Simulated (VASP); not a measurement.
# Geometry relaxation of Ga$_{2}$PN (part 3 of 4)

Ga$_{2}$PN (4 atoms in the cell); Kohn-Sham DFT of a periodic cell, PBEsol, VASP PAW PBE potentials, recommended, no spin polarisation (VASP 6.6.1); cutoff 200 eV, 8×8×8 k-mesh, Gaussian smearing of 0.02 eV. 

Geometry of the input (Å; fractional positions):
```
0.0000  -2.4897  -2.4897
-2.4897  0.0000  -2.4897
2.4897  2.4897  -4.9793
Ga 0.5000  0.5000  0.5000
Ga 0.0000  0.0000  0.0000
N  0.8750  0.8750  0.3750
P  0.3750  0.3750  0.8750
```

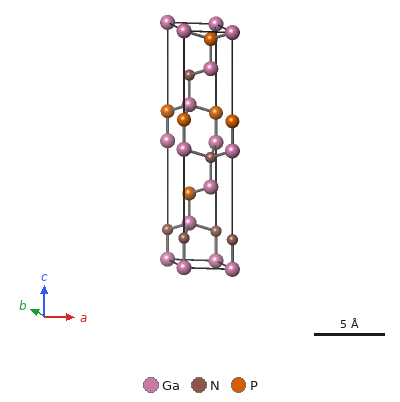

**Figure 1.** The starting structure (ball-and-stick view of the cell 3 times as large as that of the calculation, set on its symmetry axes, seen slightly off an axis).

Parts of OUTCAR, continued
```
 k-point     1 :       0.0000    0.0000    0.0000
  band No.  band energies     occupation
      1      -5.2020      2.00000
      2      -0.8909      2.00000
      3       0.9305      2.00000
      4       0.9305      2.00000
      5       1.6203      2.00000
      6       1.6203      2.00000
      7       1.7931      2.00000
      8       3.1929      2.00000
      9       3.1929      2.00000
     10       4.4180      2.00000
     11       4.4180      2.00000
     12       4.8202      2.00000
     13       7.2912      2.00000
     14      18.3533      2.00000
     15      18.3533      2.00000
     16      22.9007      2.00000
     17      25.2652      0.00000
     18      26.3839      0.00000
     19      26.3839      0.00000
     20      28.2719      0.00000
     21      28.2719      0.00000
     22      30.4944      0.00000

 k-point     2 :       0.1250    0.0000    0.0000
  band No.  band energies     occupation
      1      -4.8358      2.00000
      2      -0.6585      2.00000
      3       0.8837      2.00000
      4       1.0379      2.00000
      5       1.4798      2.00000
      6       1.7006      2.00000
      7       1.8988      2.00000
      8       3.0538      2.00000
      9       3.2944      2.00000
     10       3.9057      2.00000
     11       4.3961      2.00000
     12       5.7812      2.00000
     13       7.6449      2.00000
     14      16.7606      2.00000
     15      17.7394      2.00000
     16      21.7553      2.00000
     17      23.4573      2.00000
     18      24.1665      0.00000
     19      25.7340      0.00000
     20      28.3581      0.00000
     21      29.8919      0.00000
     22      30.7912      0.00000

 k-point     3 :       0.2500    0.0000    0.0000
  band No.  band energies     occupation
      1      -3.8913      2.00000
      2      -0.1320      2.00000
      3       0.8641      2.00000
      4       1.2418      2.00000
      5       1.2594      2.00000
      6       1.9281      2.00000
      7       2.0732      2.00000
      8       2.9951      2.00000
      9       3.5445      2.00000
     10       3.6812      2.00000
     11       4.3924      2.00000
     12       6.7601      2.00000
     13       9.0851      2.00000
     14      13.2610      2.00000
     15      16.3997      2.00000
     16      17.7734      2.00000
     17      21.4670      2.00000
     18      21.7535      2.00000
     19      25.3270      0.00000
     20      27.8905      0.00000
     21      28.7917      0.00000
     22      31.8596      0.00000

 k-point     4 :       0.3750    0.0000    0.0000
  band No.  band energies     occupation
      1      -2.8953      2.00000
      2       0.1080      2.00000
      3       0.8410      2.00000
      4       1.4101      2.00000
      5       1.5705      2.00000
      6       2.2361      2.00000
      7       2.3679      2.00000
      8       3.0910      2.00000
      9       3.7054      2.00000
     10       3.9892      2.00000
     11       4.5607      2.00000
     12       7.9673      2.00000
     13       8.9330      2.00000
     14      11.8618      2.00000
     15      13.9936      2.00000
     16      15.1635      2.00000
     17      18.8069      2.00000
     18      20.0988      2.00000
     19      24.5738      0.00000
     20      27.1548      0.00000
     21      27.6985      0.00000
     22      31.6942      0.00000

 k-point     5 :       0.5000    0.0000    0.0000
  band No.  band energies     occupation
      1      -2.4960      2.00000
      2       0.1041      2.00000
      3       0.7648      2.00000
      4       1.4530      2.00000
      5       1.7791      2.00000
      6       2.3915      2.00000
      7       2.8238      2.00000
      8       3.1575      2.00000
      9       3.7191      2.00000
     10       4.7096      2.00000
     11       5.3411      2.00000
     12       6.0362      2.00000
     13       9.6574      2.00000
     14      10.8989      2.00000
     15      14.5782      2.00000
     16      14.6592      2.00000
     17      16.2451      2.00000
     18      19.5041      2.00000
     19      24.2667      0.00000
     20      26.6129      0.00000
     21      27.5910      0.00000
     22      31.5558      0.00000

 [... the levels of 18 k-points are left out ...]

 k-point    24 :       0.3750    0.0000    0.1250
  band No.  band energies     occupation
      1      -2.9419      2.00000
      2       0.0719      2.00000
      3       0.8115      2.00000
      4       1.3707      2.00000
      5       1.6885      2.00000
      6       2.2354      2.00000
      7       2.3708      2.00000
      8       3.1330      2.00000
      9       3.7822      2.00000
     10       3.9262      2.00000
     11       4.5573      2.00000
     12       8.4705      2.00000
     13       9.4100      2.00000
     14      11.0439      2.00000
     15      12.9029      2.00000
     16      14.9283      2.00000
     17      20.0221      2.00000
     18      20.4977      2.00000
     19      24.2490      0.00000
     20      27.4697      0.00000
     21      28.4120      0.00000
     22      31.2124      0.00000

 [... further k-points ...]

------------------------ aborting loop because EDIFF is reached ----------------------------------------

  FORCE on cell =-STRESS in cart. coord.  units (eV):
  Direction    XX          YY          ZZ          XY          YZ          ZX
  --------------------------------------------------------------------------------------
  -------------------------------------------------------------------------------------
  Total      136.6088736    136.6088736    136.6088736      4.7822829     -4.7822829     -4.7822829
  in kB     9548.8773859   9548.8773859   9548.8773859    334.2786744   -334.2786744   -334.2786744
  external PRESSURE =    9548.8773859 kB  Pullay stress =       0.0000000 kB

 VOLUME and BASIS-vectors are now :
 -----------------------------------------------------------------------------
  energy-cutoff  :      200.00
  volume of cell :       22.92
      direct lattice vectors                 reciprocal lattice vectors
    -0.000000000 -1.796308054 -1.796308054     0.138640912 -0.418056475 -0.138640912
    -1.796308054 -0.000000000 -1.796308054    -0.418056475  0.138640912 -0.138640912
     1.769081194  1.769081194 -3.565389248     0.140774651  0.140774651 -0.140774651

 POSITION                                       TOTAL-FORCE (eV/Angst)
 -----------------------------------------------------------------------------------
     -0.08827     -0.08827     -3.50435        -2.252959     -2.252959      2.252959
     -1.72591     -1.72591     -3.66302         2.513686      2.513686     -2.513686
     -0.91089     -0.91089     -4.47804         8.788512      8.788512     -8.788512
      0.88111      0.88111     -4.47372        -9.049239     -9.049239      9.049239
 -----------------------------------------------------------------------------------
    total drift:                               -0.000020     -0.000020      0.000060

  FREE ENERGIE OF THE ION-ELECTRON SYSTEM (eV)
  ---------------------------------------------------
  free  energy   TOTEN  =        21.9016735631 eV

  energy  without entropy=       21.9018252029  energy(sigma->0) =       21.90174938

--------------------------------------- Ionic step        3  -------------------------------------------

 number of electron      36.0000005 magnetization

------------------------ aborting loop because EDIFF is reached ----------------------------------------

  FORCE on cell =-STRESS in cart. coord.  units (eV):
  Direction    XX          YY          ZZ          XY          YZ          ZX
  --------------------------------------------------------------------------------------
  -------------------------------------------------------------------------------------
  Total       -1.9803369     -1.9803369     -1.9803369     -0.0083570      0.0083570      0.0083570
  in kB      -60.2074024    -60.2074024    -60.2074024     -0.2540732      0.2540732      0.2540732
  external PRESSURE =     -60.2074024 kB  Pullay stress =       0.0000000 kB

 VOLUME and BASIS-vectors are now :
 -----------------------------------------------------------------------------
  energy-cutoff  :      200.00
  volume of cell :       52.70
      direct lattice vectors                 reciprocal lattice vectors
    -0.000000000 -2.363062348 -2.363062348     0.105739195 -0.317440498 -0.105739195
    -2.363062348 -0.000000000 -2.363062348    -0.317440498  0.105739195 -0.105739195
     2.358091165  2.358091165 -4.721153513     0.105962108  0.105962108 -0.105962108

 POSITION                                       TOTAL-FORCE (eV/Angst)
 -----------------------------------------------------------------------------------
      0.01199      0.01199     -4.73812        -3.640878     -3.640878      3.640878
      2.34444      2.34444     -4.70750         3.116488      3.116488     -3.116488
     -1.18291     -1.18291     -5.90628        -0.065712     -0.065712      0.065712
      1.17587      1.17587     -5.90199         0.590101      0.590101     -0.590101
 -----------------------------------------------------------------------------------
    total drift:                               -0.000198     -0.000198      0.000357

  FREE ENERGIE OF THE ION-ELECTRON SYSTEM (eV)
  ---------------------------------------------------
  free  energy   TOTEN  =       -22.2947302927 eV

  energy  without entropy=      -22.2947302927  energy(sigma->0) =      -22.29473029

[... ionic steps 4 to 22 ...]

--------------------------------------- Ionic step       23  -------------------------------------------

 number of electron      36.0000072 magnetization

------------------------ aborting loop because EDIFF is reached ----------------------------------------

  FORCE on cell =-STRESS in cart. coord.  units (eV):
  Direction    XX          YY          ZZ          XY          YZ          ZX
  --------------------------------------------------------------------------------------
  -------------------------------------------------------------------------------------
  Total        0.0710880      0.0710880      0.0710880      0.0146984     -0.0146984     -0.0146984
  in kB        2.2640962      2.2640962      2.2640962      0.4681335     -0.4681335     -0.4681335
  external PRESSURE =       2.2640962 kB  Pullay stress =       0.0000000 kB

 VOLUME and BASIS-vectors are now :
 -----------------------------------------------------------------------------
  energy-cutoff  :      200.00
  volume of cell :       50.31
      direct lattice vectors                 reciprocal lattice vectors
    -0.000000000 -2.307914096 -2.307914096     0.109136142 -0.324155549 -0.109136142
    -2.307914096 -0.000000000 -2.307914096    -0.324155549  0.109136142 -0.109136142
     2.378816321  2.378816321 -4.686730417     0.105883265  0.105883265 -0.105883265

 POSITION                                       TOTAL-FORCE (eV/Angst)
 -----------------------------------------------------------------------------------
     -0.07805     -0.07805     -4.53778        -0.002308     -0.002308      0.002308
     -2.17513     -2.17513     -4.74861        -0.005190     -0.005190      0.005190
     -1.10346     -1.10346     -5.82028         0.000848      0.000848     -0.000848
      1.17280      1.17280     -5.78863         0.006650      0.006650     -0.006650
 -----------------------------------------------------------------------------------
    total drift:                                0.001436      0.001436     -0.002000

  FREE ENERGIE OF THE ION-ELECTRON SYSTEM (eV)
  ---------------------------------------------------
  free  energy   TOTEN  =       -23.7523381862 eV

  energy  without entropy=      -23.7521508330  energy(sigma->0) =      -23.75224451

--------------------------------------- Ionic step       24  -------------------------------------------

 number of electron      36.0000073 magnetization

------------------------ aborting loop because EDIFF is reached ----------------------------------------

  FORCE on cell =-STRESS in cart. coord.  units (eV):
  Direction    XX          YY          ZZ          XY          YZ          ZX
  --------------------------------------------------------------------------------------
  -------------------------------------------------------------------------------------
  Total        0.0105896      0.0105896      0.0105896      0.0108998     -0.0108998     -0.0108998
  in kB        0.3371947      0.3371947      0.3371947      0.3470711     -0.3470711     -0.3470711
  external PRESSURE =       0.3371947 kB  Pullay stress =       0.0000000 kB

 VOLUME and BASIS-vectors are now :
 -----------------------------------------------------------------------------
  energy-cutoff  :      200.00
  volume of cell :       50.32
      direct lattice vectors                 reciprocal lattice vectors
    -0.000000000 -2.308094017 -2.308094017     0.109127328 -0.324130586 -0.109127328
    -2.308094017 -0.000000000 -2.308094017    -0.324130586  0.109127328 -0.109127328
     2.378974464  2.378974464 -4.687068481     0.105875930  0.105875930 -0.105875930

 POSITION                                       TOTAL-FORCE (eV/Angst)
 -----------------------------------------------------------------------------------
     -0.07817     -0.07817     -4.53802        -0.000577     -0.000577      0.000577
     -2.17531     -2.17531     -4.74897        -0.003163     -0.003163      0.003163
     -1.10339     -1.10339     -5.82089        -0.004126     -0.004126      0.004126
      1.17282      1.17282     -5.78901         0.007865      0.007865     -0.007865
 -----------------------------------------------------------------------------------
    total drift:                                0.002389      0.002389     -0.002951

  FREE ENERGIE OF THE ION-ELECTRON SYSTEM (eV)
  ---------------------------------------------------
  free  energy   TOTEN  =       -23.7523434605 eV

  energy  without entropy=      -23.7521567820  energy(sigma->0) =      -23.75225012

--------------------------------------- Ionic step       25  -------------------------------------------

 number of electron      36.0000072 magnetization

 Free energy of the ion-electron system (eV)
  ---------------------------------------------------
  ext. energy  EPLUGINS =         0.00000000
  ---------------------------------------------------
  free energy    TOTEN  =       -23.75234903 eV

  energy without entropy =      -23.75216238  energy(sigma->0) =      -23.75225570

 E-fermi :   8.8771     XC(G=0): -11.9392

 val. band max:        8.8761712548   @ k =   0.1250   0.0000   0.0000
 cond. band min:       8.8815354517   @ k =   0.0000   0.0000   0.5000
 fundamental gap:      0.0053641969
 Fermi energy:         8.8771133872

 k-point     1 :       0.0000    0.0000    0.0000
  band No.  band energies     occupation
      1     -10.1184      2.00000
      2      -7.6330      2.00000
      3      -7.5593      2.00000
      4      -7.5593      2.00000
      5      -7.3170      2.00000
      6      -7.3170      2.00000
      7      -7.1207      2.00000
      8      -7.0450      2.00000
      9      -7.0450      2.00000
     10      -6.8426      2.00000
     11      -6.8426      2.00000
     12      -4.7612      2.00000
     13      -1.0559      2.00000
     14       5.0973      2.00000
     15       5.0973      2.00000
     16       6.8561      2.00000
     17       7.8582      2.00000
     18       9.1254      0.00000
     19       9.1254      0.00000
     20      13.5916      0.00000
     21      13.9062      0.00000
     22      13.9062      0.00000
```

(Continued in part 4 of 4.)

Run time: the PBEsol cell relaxation behind this (4 atoms in its input) took 2.7 min on one MPI rank of AMD EPYC 9R45 (Zen 5). Command: `mpirun -np 1 vasp_std > vasp.out`. The host was shared with other jobs, which can slow a run.

Checking the settings:

There is a fault in the input of the VASP run above. ENCUT = 200 eV lies below the default cutoff (ENMAX) of the N potential. An incomplete basis shows most in the stress, where it acts as a false pressure (Pulay stress), and so also in a relaxed cell. The usual choice for stresses is about 1.3 times the largest ENMAX.

The run was repeated with this line in the INCAR, all else as before:

```
ENCUT = 520
```

|  | first run | second run |
| --- | --- | --- |
| relaxed volume per atom (Å³) | 12.58 | 15.55 |
| relaxed length of the first cell vector (Å) | 3.264 | 3.510 |
| relaxed length of the third cell vector (Å) | 5.770 | 6.172 |

With the change the relaxed volume per atom grows by 2.97 Å³ (24 %). As far as this setting goes, the second run's values are the better ones. The other settings and the input cell are as before, and weren't tested.

Both runs used VASP 6.6.1, the later one in a build with local bug fixes that don't change this comparison. The second took 6.9 min on one core of an Intel Xeon Platinum 8259CL, on a shared host.
